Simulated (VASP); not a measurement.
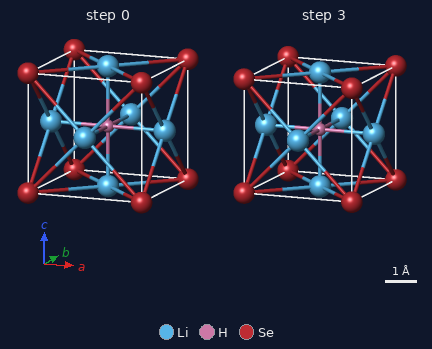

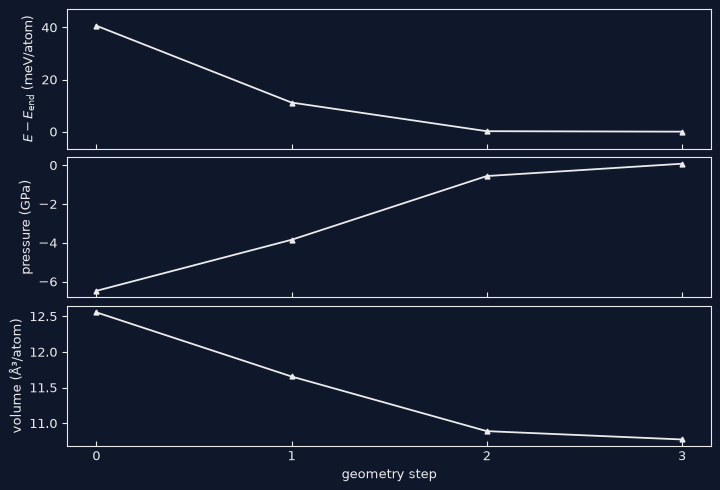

First and last geometry of a relaxation of solid Li3HSe (a generated structure, set up in Pm-3m), with the history of the run. A ball-and-stick model of the cell of the calculation, seen slightly off an axis.

The run lets cell and atoms move.

These are results of Kohn-Sham DFT of a periodic cell, PBE, VASP PAW PBE potentials, soft (VASP), not measurements.

The input:
```
SYSTEM = Li3HSe
  PREC = Accurate
  ENCUT = 300
  EDIFF = 1E-6
  ISMEAR = 0
  SIGMA = 0.03
  LREAL = .False.
  LASPH = .True.
  NELM = 80
  ALGO = Normal
  ISIF = 3
  LWAVE = .False.
  LCHARG = .False.
  GGA = PE
  IBRION = 2
  NSW = 90
  EDIFFG = -0.01
```

Run as
```bash
cat potpaw_PBE.64/Li_sv/POTCAR potpaw_PBE.64/H_s/POTCAR potpaw_PBE.64/Se/POTCAR > POTCAR
mpirun -np 1 vasp_std > vasp.out
```

Q: Read the history and describe the run.

A: It converged. The atoms keep their places relative to the cell (all moves are under 0.005 Å). Cell: a = b = c 3.974 → 3.776 Å (−5.0 %). Volume −14.2 %. Near-neighbour distances that change, for instance: Li–Se 2.810 → 2.670 Å, H–Li 1.987 → 1.888 Å. The space group stays Pm-3m (No. 221). Over 3 geometry steps the energy falls by 40.7 meV per atom. All forces vanish by symmetry, so only the cell relaxes. The pressure goes from −6.48 to 0.08 GPa. The volume changes by over a tenth within one run on a fixed set of plane waves, so the end point should be relaxed again from the new cell.

Time and hardware: the PBE cell relaxation behind this (5 atoms in its input) took 9.9 s of wall time on one MPI rank of Intel Xeon Platinum 8488C (Sapphire Rapids). The host was shared with other jobs.

Checking the settings:

A setting needs another look in the VASP run above. ENCUT = 300 eV lies below the default cutoff (ENMAX) of the Li_sv potential. An incomplete basis shows most in the stress, where it acts as a false pressure (Pulay stress), and so also in a relaxed cell. The usual choice for stresses is about 1.3 times the largest ENMAX.

So the calculation was run again with this line in the INCAR, and nothing else changed:

```
ENCUT = 650
```

|  | first run | second run |
| --- | --- | --- |
| relaxed volume per atom (Å³) | 10.77 | 12.25 |
| relaxed length of the first cell vector (Å) | 3.776 | 3.942 |
| gap on the k mesh (eV) | 4.34 | 3.43 |

With the change the relaxed volume per atom grows by 1.48 Å³ (14 %) and the gap falls by 0.91 eV. As far as this setting goes, the second run's values are the better ones. The other settings and the input cell are as before, and weren't tested.

Both runs used VASP 6.6.1, the later one in a build with local bug fixes that don't change this comparison. The second took 17 s on one core of an Intel Xeon 6975P-C, on a shared host.
